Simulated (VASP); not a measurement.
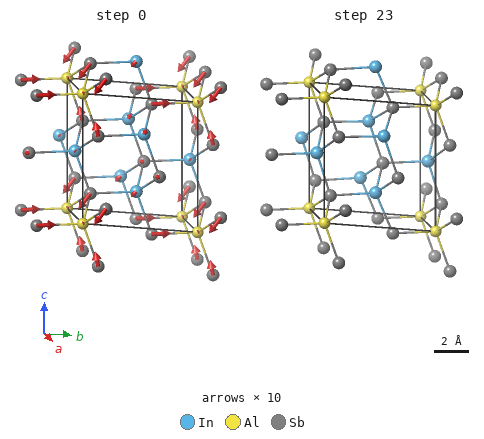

The structure of solid AlIn3Sb4 (a generated structure, set up in Cm) before (left) and after (right) a relaxation, at one scale. The red arrows give the displacements (the part carried along by the change of the cell is left out), magnified 10 times.

The picture is a ball-and-stick view of the cell of the calculation, seen slightly off an axis.

The run lets cell and atoms move.

These are results of Kohn-Sham DFT of a periodic cell, PBEsol, VASP PAW PBE potentials, recommended in VASP, not measurements.

Input
```
SYSTEM = AlIn3Sb4
PREC = Accurate
ENCUT = 200
EDIFF = 1E-6
ISMEAR = 0
SIGMA = 0.02
LREAL = .False.
LASPH = .True.
NELM = 80
ALGO = Normal
ISIF = 3
LWAVE = .False.
LCHARG = .False.
GGA = PS
IBRION = 2
NSW = 60
EDIFFG = -0.005
KPAR = 2
```

Run as
```bash
cat potpaw_PBE.64/In_d/POTCAR potpaw_PBE.64/Al/POTCAR potpaw_PBE.64/Sb/POTCAR > POTCAR
mpirun -np 2 vasp_std > vasp.out
```

What changed between the two?

The largest move relative to the cell is that of a Sb atom, 0.12 Å roughly along [1 2 0]. By element the largest moves are Sb 0.12 Å, In 0.05 Å, Al 0.01 Å. The drawn cell changes as follows: a 4.611 → 4.463 Å (−3.2 %), b 7.987 → 7.728 Å (−3.2 %), c 7.987 → 7.727 Å (−3.2 %); the volume changes by −9.4 %. Some distances before and after: Al–Sb 2.824 → 2.623 Å, Al–Sb 2.824 → 2.659 Å, In–Sb 2.824 → 2.750 Å, In–Sb 2.824 → 2.774 Å. Among the angles between lasting bonds that change: Al–Sb–Al 109.5° → 114.1°, Sb–Al–Sb 109.5° → 114.1°, In–Sb–In 109.5° → 106.1°. The space group stays Cm (No. 8). The energy falls by 95.6 meV per atom in 23 geometry steps. The largest force component goes from 0.77 to 0.0028 eV/Å. The pressure goes from −7.53 to 0.01 GPa. At step 1 the optimiser overshot: the energy rose above the start, and later steps came back.

Time and hardware: the PBEsol cell relaxation behind this (8 atoms in its input) took 13 min (wall time) on 2 MPI ranks of Intel Xeon Platinum 8488C (Sapphire Rapids). The host was shared with other jobs.

Checking the settings:

There is a fault in the input of the VASP run above. ENCUT = 200 eV lies below the default cutoff (ENMAX) of the In_d potential. An incomplete basis shows most in the stress, where it acts as a false pressure (Pulay stress), and so also in a relaxed cell. The usual choice for stresses is about 1.3 times the largest ENMAX.

So the calculation was run again with this line in the INCAR, and nothing else changed:

```
ENCUT = 320
```

|  | first run | second run |
| --- | --- | --- |
| relaxed volume per atom (Å³) | 31.41 | 33.06 |
| relaxed length of the first cell vector (Å) | 4.463 | 4.540 |
| relaxed length of the second cell vector (Å) | 7.728 | 7.860 |
| relaxed length of the third cell vector (Å) | 7.727 | 7.862 |
| gap on the k mesh (eV) | 0.37 | 0.06 |

With the change the relaxed volume per atom grows by 1.65 Å³ (5.3 %) and the gap falls by 0.31 eV. As far as this setting goes, the second run's values are the better ones. The other settings and the input cell are as before, and weren't tested. The table's cell vectors are those of the input file, which needn't be the axes named or drawn above.

Both runs used VASP 6.6.1, the later one in a build with local bug fixes that don't change this comparison. The second took 22 min on one core of an Intel Xeon 6975P-C, on a shared host.
